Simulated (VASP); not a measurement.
**Single-point calculation of Ni**

System: Ni (Fm-3m, 1 atom in the cell).
Method: Kohn-Sham DFT of a periodic cell, PBE, VASP PAW PBE potentials, recommended, spin-polarised (VASP 6.6.1).

The structure derives from an entry of the Crystallography Open Database.

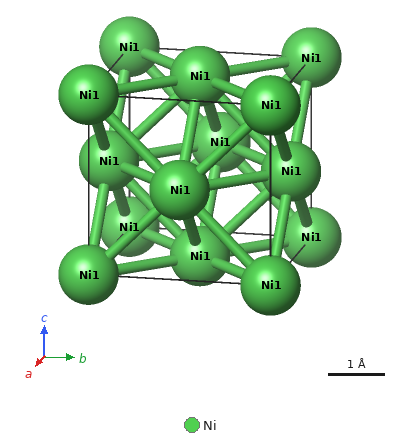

Fig. 1: The structure (ball-and-stick view of the cell 4 times as large as that of the calculation, set on its symmetry axes, seen slightly off an axis; atoms are numbered from 1 in the order of the input). Near neighbours in the crystal (not all of them lie inside the picture): Ni has 12 Ni at 2.36 Å.

## INCAR
```
SYSTEM = Ni
ALGO = Normal
EDIFF = 1E-7
ENCUT = 250
GGA = PE
ISIF = 2
ISMEAR = 0
ISPIN = 2
LASPH = .True.
LCHARG = .False.
LMAXMIX = 4
LORBIT = 11
LREAL = .False.
LWAVE = .False.
MAGMOM = 0.8
NELM = 100
PREC = Accurate
SIGMA = 0.1
```

## KPOINTS
```
k-points
0
Gamma
  20 20 20
  0 0 0
```

## POSCAR
```
Ni                                      
1.0
   -0.0000000000      1.6719234235      1.6719234235
    1.6719234235      0.0000000000      1.6719234235
    1.6719234235      1.6719234235      0.0000000000
  Ni            
     1
Direct
     0.0000000000000000    0.0000000000000000    0.0000000000000000
```

Launch command:
```bash
mpirun -np 1 vasp_std > vasp.out
```

## OSZICAR
```
N       E                     dE             d eps       ncg     rms          rms(c)
DAV:   1     0.878521582082E+01    0.87852E+01   -0.31561E+03 10104   0.800E+02
DAV:   2    -0.617789887760E+01   -0.14963E+02   -0.14280E+02  9347   0.112E+02
DAV:   3    -0.630065761025E+01   -0.12276E+00   -0.12266E+00 10298   0.118E+01
DAV:   4    -0.630121121914E+01   -0.55361E-03   -0.55359E-03  9987   0.731E-01
DAV:   5    -0.630121845258E+01   -0.72334E-05   -0.72355E-05 10126   0.707E-02    0.117E+01
DAV:   6    -0.546073553011E+01    0.84048E+00   -0.12365E+01  9653   0.508E+01    0.450E+00
DAV:   7    -0.529614128574E+01    0.16459E+00   -0.13649E+00  9652   0.161E+01    0.246E+00
DAV:   8    -0.527613516679E+01    0.20006E-01   -0.23582E-02 12225   0.156E+00    0.836E-01
DAV:   9    -0.527499500943E+01    0.11402E-02   -0.61407E-04 11201   0.202E-01    0.231E-01
DAV:  10    -0.527480131029E+01    0.19370E-03   -0.88076E-05 12885   0.741E-02    0.632E-02
DAV:  11    -0.527478126502E+01    0.20045E-04   -0.37185E-05 11338   0.599E-02    0.275E-02
DAV:  12    -0.527478168684E+01   -0.42182E-06   -0.74845E-07 10321   0.997E-03    0.408E-03
DAV:  13    -0.527478132118E+01    0.36566E-06   -0.13081E-07  5621   0.370E-03    0.192E-03
DAV:  14    -0.527478196103E+01   -0.63985E-06   -0.10613E-08  4762   0.136E-03    0.406E-04
DAV:  15    -0.527478184214E+01    0.11888E-06   -0.35529E-09  4697   0.521E-04    0.111E-04
DAV:  16    -0.527478186939E+01   -0.27250E-07   -0.20068E-10  4670   0.178E-04
   1 F= -.52747819E+01 E0= -.52710813E+01  d E =-.740113E-02  mag=     0.6026
```

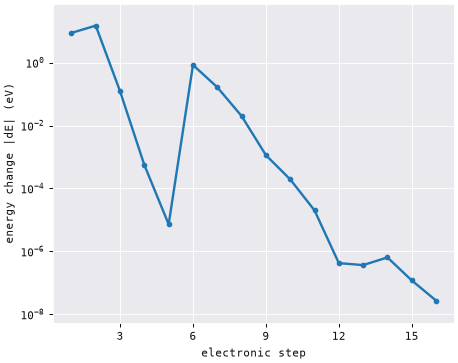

Fig. 2: Convergence of the self-consistent field: energy change |dE| against the electronic step. It takes 16 electronic steps. The density is held fixed in the first few steps, and dE rises again when its update begins.

## Parts of OUTCAR
```
SYSTEM = Ni
   EDIFF = 1E-7
   ENCUT = 250
   GGA = PE
   ISIF = 2
   ISMEAR = 0
   ISPIN = 2
   LASPH = .True.
   LORBIT = 11
   LREAL = .False.
   NELM = 100
   PREC = Accurate

 ion  position               nearest neighbor table
   1  0.000  0.000  0.000-

  LATTYP: Found a face centered cubic cell.
 ALAT       =     3.3438468470

  Lattice vectors:

 A1 = (   0.0000000000,   1.6719234235,   1.6719234235)
 A2 = (   1.6719234235,   0.0000000000,   1.6719234235)
 A3 = (   1.6719234235,   1.6719234235,   0.0000000000)

Analysis of symmetry for initial positions (statically):
=====================================================================
 Subroutine PRICEL returns:
 Original cell was already a primitive cell.

 Routine SETGRP: Setting up the symmetry group for a
 face centered cubic supercell.

 Subroutine GETGRP returns: Found 48 space group operations
 (whereof 48 operations were pure point group operations)
 out of a pool of 48 trial point group operations.

The static configuration has the point symmetry O_h .

Analysis of symmetry for dynamics (positions and initial velocities):
=====================================================================
 Subroutine PRICEL returns:
 Original cell was already a primitive cell.

 Routine SETGRP: Setting up the symmetry group for a
 face centered cubic supercell.

 Subroutine GETGRP returns: Found 48 space group operations
 (whereof 48 operations were pure point group operations)
 out of a pool of 48 trial point group operations.

The dynamic configuration has the point symmetry O_h .

Analysis of structural, dynamic, and magnetic symmetry:
=====================================================================
 Subroutine PRICEL returns:
 Original cell was already a primitive cell.

 Routine SETGRP: Setting up the symmetry group for a
 face centered cubic supercell.

 Subroutine GETGRP returns: Found 48 space group operations
 (whereof 48 operations were pure point group operations)
 out of a pool of 48 trial point group operations.

The overall configuration has the point symmetry O_h .

 Subroutine INISYM returns: Found 48 space group operations
 (whereof 48 operations are pure point group operations),
 and found     1 'primitive' translations

----------------------------------------------------------------------------------------

                                     Primitive cell

  volume of cell :       9.3471

  direct lattice vectors                    reciprocal lattice vectors
     0.000000000  1.671923424  1.671923424    -0.299056759  0.299056759  0.299056759
     1.671923424  0.000000000  1.671923424     0.299056759 -0.299056759  0.299056759
     1.671923424  1.671923424  0.000000000     0.299056759  0.299056759 -0.299056759

  length of vectors
     2.364456781  2.364456781  2.364456781     0.517981501  0.517981501  0.517981501

  position of ions in fractional coordinates (direct lattice)
     0.000000000  0.000000000  0.000000000

  ion indices of the primitive-cell ions
   primitive index   ion index
                 1           1

----------------------------------------------------------------------------------------

 KPOINTS: k-points

Automatic generation of k-mesh.
 Grid dimensions read from file:
 generate k-points for:   20   20   20

 Generating k-lattice:

  Cartesian coordinates                     Fractional coordinates (reciprocal lattice)
    -0.014952838  0.014952838  0.014952838     0.050000000  0.000000000  0.000000000
     0.014952838 -0.014952838  0.014952838     0.000000000  0.050000000  0.000000000
     0.014952838  0.014952838 -0.014952838     0.000000000  0.000000000  0.050000000

  Length of vectors
     0.025899075  0.025899075  0.025899075

  Shift w.r.t. Gamma in fractional coordinates (k-lattice)
     0.000000000  0.000000000  0.000000000

 Subroutine IBZKPT returns following result:
 ===========================================

 Found    256 irreducible k-points:

 Following reciprocal coordinates:
            Coordinates               Weight
  0.000000  0.000000  0.000000      1.000000
  0.050000  0.000000  0.000000      8.000000
  0.100000  0.000000  0.000000      8.000000
  0.150000  0.000000  0.000000      8.000000
  0.200000  0.000000  0.000000      8.000000
  0.250000  0.000000  0.000000      8.000000
  0.300000  0.000000  0.000000      8.000000
  0.350000  0.000000  0.000000      8.000000
  0.400000  0.000000  0.000000      8.000000
  0.450000  0.000000  0.000000      8.000000
  0.500000  0.000000  0.000000      4.000000
  0.050000  0.050000  0.000000      6.000000
  0.100000  0.050000  0.000000     24.000000
  0.150000  0.050000  0.000000     24.000000
  0.200000  0.050000  0.000000     24.000000
  0.250000  0.050000  0.000000     24.000000
  0.300000  0.050000  0.000000     24.000000
  0.350000  0.050000  0.000000     24.000000
  0.400000  0.050000  0.000000     24.000000
  0.450000  0.050000  0.000000     24.000000
  0.500000  0.050000  0.000000     24.000000
 -0.450000  0.050000  0.000000     24.000000
 -0.400000  0.050000  0.000000     24.000000
 -0.350000  0.050000  0.000000     24.000000
 [... further k-points ...]
   k-points           NKPTS =    256   k-points in BZ     NKDIM =    256   number of bands    NBANDS=      9
   number of dos      NEDOS =    301   number of ions     NIONS =      1
   total plane-waves  NPLWV =   1728
   dimension x,y,z NGX =    12 NGY =   12 NGZ =   12
   dimension x,y,z NGXF=    24 NGYF=   24 NGZF=   24
   ions per type =               1
   NGX,Y,Z   is equivalent  to a cutoff of   8.44,  8.44,  8.44 a.u.
   NGXF,Y,Z  is equivalent  to a cutoff of  16.87, 16.87, 16.87 a.u.
 SYSTEM =  Ni
   PREC   = accura    normal or accurate (medium, high low for compatibility)
   ISTART =      0    job   : 0-new  1-cont  2-samecut
   ICHARG =      2    charge: 1-file 2-atom 10-const
   ISPIN  =      2    spin polarized calculation?
   LNONCOLLINEAR =      F non collinear calculations
   LSORBIT =      F    spin-orbit coupling
   LASPH  =      T    aspherical Exc in radial PAW
   ENCUT  =  250.0 eV  18.37 Ry    4.29 a.u.   3.05  3.05  3.05*2*pi/ulx,y,z
   NELM   =    100;   NELMIN=  2; NELMDL= -5     # of ELM steps
   EDIFF  = 0.1E-06   stopping-criterion for ELM
   LREAL  =      F    real-space projection
   EDIFFG = 0.1E-05   stopping-criterion for IOM
   NSW    =      0    number of steps for IOM
   IBRION =     -1    ionic relax: 0-MD 1-quasi-New 2-CG
   NFREE  =      0    steps in history (QN), initial steepest desc. (CG)
   ISIF   =      2    stress and relaxation
   ISYM   =      2    0-nonsym 1-usesym 2-fastsym
   POTIM  = 0.5000    time-step for ionic-motion
   TEBEG  =    0.0;   TEEND  =   0.0 temperature during run
   PSTRESS=    0.0 pullay stress
   NELECT =      10.0000    total number of electrons
   NUPDOWN=      -1.0000    fix difference up-down
   EMIN   =  10.00;   EMAX   =-10.00  energy-range for DOS
   EFERMI =   0.00;   METHOD = LEGACY
   ISMEAR =     0;   SIGMA  =   0.10  broadening in eV -4-tet -1-fermi 0-gaus
   EFERMI_NEDOS =   21; number of points for ismear=-14 and -15
   IALGO  =     38    algorithm
   IMIX   =      4    mixing-type and parameters
     AMIX     =   0.40;   BMIX     =  1.00
     AMIX_MAG =   1.60;   BMIX_MAG =  1.00
  volume/ion in A,a.u.               =       9.35        63.08
  Fermi-wavevector in a.u.,A,eV,Ry     =   1.674358  3.164079 38.143612  2.803476
  Thomas-Fermi vector in A             =   2.759168
   LORBIT       =     11    0 simple, 1 ext, 2 COOP (PROOUT), +10 PAW based schemes
   GGA     = PE    functional components
   LHFCALC =     F    Hartree Fock is set to
   AEXX    =    0.0000 exact exchange contribution
   IVDW    =     0    specifies the selected vdW correction
   LEPSILON=     F    determine dielectric tensor
   LRPA    =     F    only Hartree local field effects (RPA)
 spin polarized calculation
 Gauss-broadening in eV      SIGMA  =   0.10
  energy-cutoff  :      250.00
  volume of cell :        9.35
 maximum number of plane-waves:        92
   NGX =  5   NGY =  5   NGZ =  5

 number of electron      10.0000075 magnetization       0.6026455

 Free energy of the ion-electron system (eV)
  ---------------------------------------------------
  ext. energy  EPLUGINS =         0.00000000
  ---------------------------------------------------
  free energy    TOTEN  =        -5.27478187 eV

  energy without entropy =       -5.26738074  energy(sigma->0) =       -5.27108130

 E-fermi :  11.6596     XC(G=0): -14.1739

 val. band max:       11.6542453489   @ k =   0.3500   0.2500   0.0500
 cond. band min:      11.6616840739   @ k =  -0.2500   0.1000   0.0000
 fundamental gap:      0.0074387250
 Fermi energy:        11.6595873418

 spin component 1

 k-point     1 :       0.0000    0.0000    0.0000
  band No.  band energies     occupation
      1       1.5852      1.00000
      2       8.8483      1.00000
      3       8.8483      1.00000
      4       8.8483      1.00000
      5      10.2801      1.00000
      6      10.2801      1.00000
      7      36.7797      0.00000
      8      41.8275      0.00000
      9      41.8275      0.00000

 k-point     2 :       0.0500    0.0000    0.0000
  band No.  band energies     occupation
      1       1.6952      1.00000
      2       8.7988      1.00000
      3       8.8648      1.00000
      4       8.8648      1.00000
      5      10.2643      1.00000
      6      10.2643      1.00000
      7      36.5987      0.00000
      8      40.4268      0.00000
      9      41.6832      0.00000

 k-point     3 :       0.1000    0.0000    0.0000
  band No.  band energies     occupation
      1       2.0204      1.00000
      2       8.7062      1.00000
      3       8.9395      1.00000
      4       8.9395      1.00000
      5      10.2360      1.00000
      6      10.2360      1.00000
      7      35.5771      0.00000
      8      38.6703      0.00000
      9      41.3309      0.00000

 k-point     4 :       0.1500    0.0000    0.0000
  band No.  band energies     occupation
      1       2.5457      1.00000
      2       8.5755      1.00000
      3       9.0298      1.00000
      4       9.0298      1.00000
      5      10.2006      1.00000
      6      10.2006      1.00000
      7      33.2604      0.00000
      8      37.9672      0.00000
      9      40.8931      0.00000

 k-point     5 :       0.2000    0.0000    0.0000
  band No.  band energies     occupation
      1       3.2397      1.00000
      2       8.4587      1.00000
      3       9.1013      1.00000
      4       9.1013      1.00000
      5      10.2289      1.00000
      6      10.2289      1.00000
      7      30.5616      0.00000
      8      37.5452      0.00000
      9      40.4795      0.00000

 [... the levels of 18 k-points are left out ...]

 k-point    24 :      -0.3500    0.0500    0.0000
  band No.  band energies     occupation
      1       5.6583      1.00000
      2       8.9121      1.00000
      3       8.9733      1.00000
      4       9.1146      1.00000
      5      10.6922      1.00000
      6      11.1245      1.00000
      7      22.1863      0.00000
      8      35.1046      0.00000
      9      38.1330      0.00000

 [... further k-points ...]

 spin component 2

 k-point     1 :       0.0000    0.0000    0.0000
  band No.  band energies     occupation
      1       1.5652      1.00000
      2       9.5631      1.00000
      3       9.5631      1.00000
      4       9.5631      1.00000
      5      10.8478      1.00000
      6      10.8478      1.00000
      7      36.6441      0.00000
      8      41.8022      0.00000
      9      41.8023      0.00000

 k-point     2 :       0.0500    0.0000    0.0000
  band No.  band energies     occupation
      1       1.6753      1.00000
      2       9.5117      1.00000
      3       9.5819      1.00000
      4       9.5819      1.00000
      5      10.8314      1.00000
      6      10.8314      1.00000
      7      36.4822      0.00000
      8      40.4131      0.00000
      9      41.6702      0.00000

 k-point     3 :       0.1000    0.0000    0.0000
  band No.  band energies     occupation
      1       2.0013      1.00000
      2       9.4083      1.00000
      3       9.6580      1.00000
      4       9.6580      1.00000
      5      10.8025      1.00000
      6      10.8025      1.00000
      7      35.5480      0.00000
      8      38.6125      0.00000
      9      41.3446      0.00000

 k-point     4 :       0.1500    0.0000    0.0000
  band No.  band energies     occupation
      1       2.5292      1.00000
      2       9.2594      1.00000
      3       9.7449      1.00000
      4       9.7450      1.00000
      5      10.7739      1.00000
      6      10.7739      1.00000
      7      33.3198      0.00000
      8      37.8684      0.00000
      9      40.9363      0.00000

 k-point     5 :       0.2000    0.0000    0.0000
  band No.  band energies     occupation
      1       3.2313      1.00000
      2       9.1128      1.00000
      3       9.7969      1.00000
      4       9.7969      1.00000
      5      10.8249      1.00000
      6      10.8249      1.00000
      7      30.6701      0.00000
      8      37.4418      0.00000
      9      40.5461      0.00000

 [... the levels of 18 k-points are left out ...]

 k-point    24 :      -0.3500    0.0500    0.0000
  band No.  band energies     occupation
      1       5.8928      1.00000
      2       9.4289      1.00000
      3       9.5326      1.00000
      4       9.5763      1.00000
      5      11.3972      0.99990
      6      11.7939      0.02877
      7      22.4467      0.00000
      8      35.0480      0.00000
      9      38.1845      0.00000

 [... further k-points ...]

------------------------ aborting loop because EDIFF is reached ----------------------------------------

  FORCE on cell =-STRESS in cart. coord.  units (eV):
  Direction    XX          YY          ZZ          XY          YZ          ZX
  --------------------------------------------------------------------------------------
  -------------------------------------------------------------------------------------
  Total        1.6144955      1.6144955      1.6144955      0.0000000      0.0000000      0.0000000
  in kB      276.7376617    276.7376617    276.7376617      0.0000000      0.0000000      0.0000000
  external PRESSURE =     276.7376617 kB  Pullay stress =       0.0000000 kB

 VOLUME and BASIS-vectors are now :
 -----------------------------------------------------------------------------
  energy-cutoff  :      250.00
  volume of cell :        9.35
      direct lattice vectors                 reciprocal lattice vectors
     0.000000000  1.671923424  1.671923424    -0.299056759  0.299056759  0.299056759
     1.671923424  0.000000000  1.671923424     0.299056759 -0.299056759  0.299056759
     1.671923424  1.671923424  0.000000000     0.299056759  0.299056759 -0.299056759

 POSITION                                       TOTAL-FORCE (eV/Angst)
 -----------------------------------------------------------------------------------
      0.00000      0.00000      0.00000         0.000000     -0.000000      0.000000
 -----------------------------------------------------------------------------------
    total drift:                               -0.000000     -0.000000     -0.000000

  FREE ENERGIE OF THE ION-ELECTRON SYSTEM (eV)
  ---------------------------------------------------
  free  energy   TOTEN  =        -5.2747818694 eV

  energy  without entropy=       -5.2673807401  energy(sigma->0) =       -5.27108130

 total charge

# of ion       s       p       d       tot
------------------------------------------
    1        0.568   0.647   8.429   9.645

 magnetization (x)

# of ion       s       p       d       tot
------------------------------------------
    1       -0.006  -0.026   0.634   0.602
```

## CONTCAR
```
Ni
   1.00000000000000
     0.0000000000000000    1.6719234235000000    1.6719234235000000
     1.6719234235000000    0.0000000000000000    1.6719234235000000
     1.6719234235000000    1.6719234235000000    0.0000000000000000
  Ni
     1
Direct
     0.0000000000000000    0.0000000000000000    0.0000000000000000

  0.00000000E+00  0.00000000E+00  0.00000000E+00
```

## Key numbers

```json
{"quantity": "outcome", "value": "converged"}
{"quantity": "space group (tolerance 0.01 Å)", "value": "Fm-3m (225)"}
{"quantity": "electrons treated", "value": "10"}
{"quantity": "free energy", "value": "−5.2748 eV"}
{"quantity": "Fermi energy", "value": "11.660 eV"}
{"quantity": "gap on the k-point mesh", "value": "none (metallic)"}
{"quantity": "net moment of the cell", "value": "0.60 μB"}
{"quantity": "pressure", "value": "27.67 GPa"}
{"quantity": "largest force (length of the vector)", "value": "under 0.001 eV/Å"}
{"quantity": "hardware", "value": "1 thread of AMD EPYC (Zen 4), 64 GiB of memory available, shared host"}
{"quantity": "wall time", "value": "13 s"}
{"quantity": "peak memory", "value": "0.09 GiB"}
```

## Remarks

The cell is under a pressure of 28 GPa at this level, so it is not at its volume of zero pressure.

Follow-up:

There is a fault in the input of the VASP run above. ENCUT = 250 eV lies below the default cutoff (ENMAX) of the Ni potential. An incomplete basis shows most in the stress, where it acts as a false pressure (Pulay stress), and so also in a relaxed cell. The usual choice for stresses is about 1.3 times the largest ENMAX.

So the calculation was run again with this line in the INCAR, and nothing else changed:

```
ENCUT = 360
```

|  | first run | second run |
| --- | --- | --- |
| pressure (GPa) | 27.67 | 42.86 |
| size of the cell's net moment (μB) | 0.60 | 0.61 |

With the change the pressure rises by 15.19 GPa. As far as this setting goes, the second run's values are the better ones. The other settings and the input cell are as before, and weren't tested. The first pressure is no guide to how far the cell lies from equilibrium.

Both runs used VASP 6.6.1, the later one in a build with local bug fixes that don't change this comparison. The second took 11 s on one core of an Intel Xeon 6975P-C, on a shared host.
